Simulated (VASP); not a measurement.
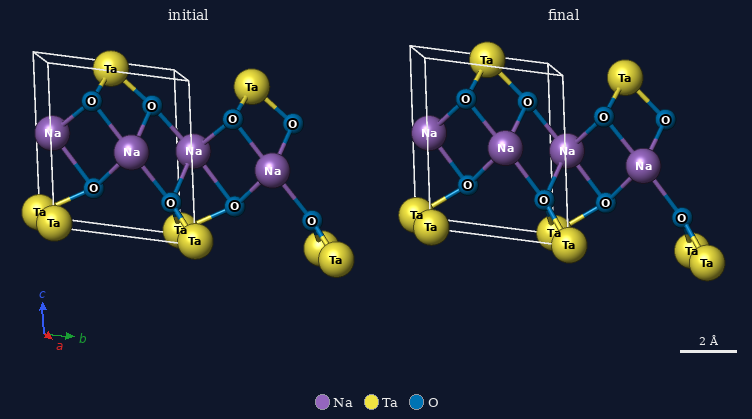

The structure of crystalline NaTaO2 (a generated structure, set up in P1) before (left) and after (right) a relaxation, at one scale.

A ball-and-stick model of the cell of the calculation, reduced to other axes, repeated 1 × 2 × 1 with one cell outlined, seen slightly off an axis. Lengths and directions refer to the drawn axes.

The run lets cell and atoms move.

These are results of Kohn-Sham DFT of a periodic cell, PBE, VASP PAW PBE potentials, recommended (VASP), not measurements.

The input:
```
ALGO = Fast
EDIFF = 1E-5
EDIFFG = -0.03
ENCUT = 520
GGA = PE
IBRION = 2
ISIF = 3
ISMEAR = 0
ISYM = 0
KPAR = 4
LASPH = T
LCHARG = F
LREAL = Auto
LWAVE = F
NELM = 80
NSW = 110
PREC = Normal
SIGMA = 0.05
```

Command:
```bash
cat potpaw_PBE.64/Na_pv/POTCAR potpaw_PBE.64/Ta_pv/POTCAR potpaw_PBE.64/O/POTCAR > POTCAR
mpirun -np 4 vasp_std > vasp.out
```

Question: Describe what moved and what it gained.

Answer: An O atom moves most relative to the cell: 0.15 Å roughly along [−3 0 1]. By element the largest moves are O 0.15 Å, Ta 0.12 Å, Na 0.11 Å. The volume changes by +0.2 %, with a 2.985 → 2.961 Å (−0.8 %), b 5.248 → 5.127 Å (−2.3 %), c 5.961 → 6.183 Å (+3.7 %), α 98.4° → 98.0°, β 102.7° → 103.8°, γ 90.6° → 90.0°. Near-neighbour distances that change, for instance: Na–Ta 3.152 → 3.381 Å, O–Ta 1.947 → 2.163 Å, O–Ta 1.994 → 2.167 Å, O–Ta 2.303 → 2.165 Å. Among the angles between lasting bonds that change: Ta–O–Ta 94.9° → 86.3°, Na–O–Ta 127.1° → 135.4°, Ta–O–Ta 94.2° → 86.2°. Within 0.06 Å the space group is P1 at the start and R3m at the end; at a tighter tolerance it can be lower. After 21 geometry steps the energy has fallen by 144 meV per atom. The largest force component goes from 3.9 to 0.028 eV/Å. The pressure goes from 8.58 to 0.19 GPa.

The PBE cell relaxation behind this (8 atoms in its input) took 46 min (wall time) on 4 MPI ranks of Intel Xeon Platinum 8259CL (Skylake/Cascade Lake). The host was shared, so the time is rough.

A second look at the settings:

The output of the VASP run above holds a warning:

```
You have a (more or less) 'small supercell' and for smaller cells
it is recommended to use the reciprocal-space projection scheme!
The real-space optimization is not efficient for small cells and it
is also less accurate ...
Therefore, set LREAL=.FALSE. in the INCAR file.
```

LREAL = Auto evaluates the projectors on a real-space grid. That approximation is meant to save time in large cells, and LREAL = .FALSE. avoids its error.

So the calculation was run again with this line in the INCAR, all else as before:

```
LREAL = .FALSE.
```

The warning no longer appears.

|  | first run | second run |
| --- | --- | --- |
| relaxed length of the second cell vector (Å) | 6.183 | 6.184 |

Here the values hardly move, which could only be known by checking. The table's cell vectors are those of the input file, which needn't be the axes named or drawn above.

Both runs used VASP 6.6.1, the later one in a build with local bug fixes. The second took 51 min on one core of an Intel Xeon 6975P-C, on a shared host.
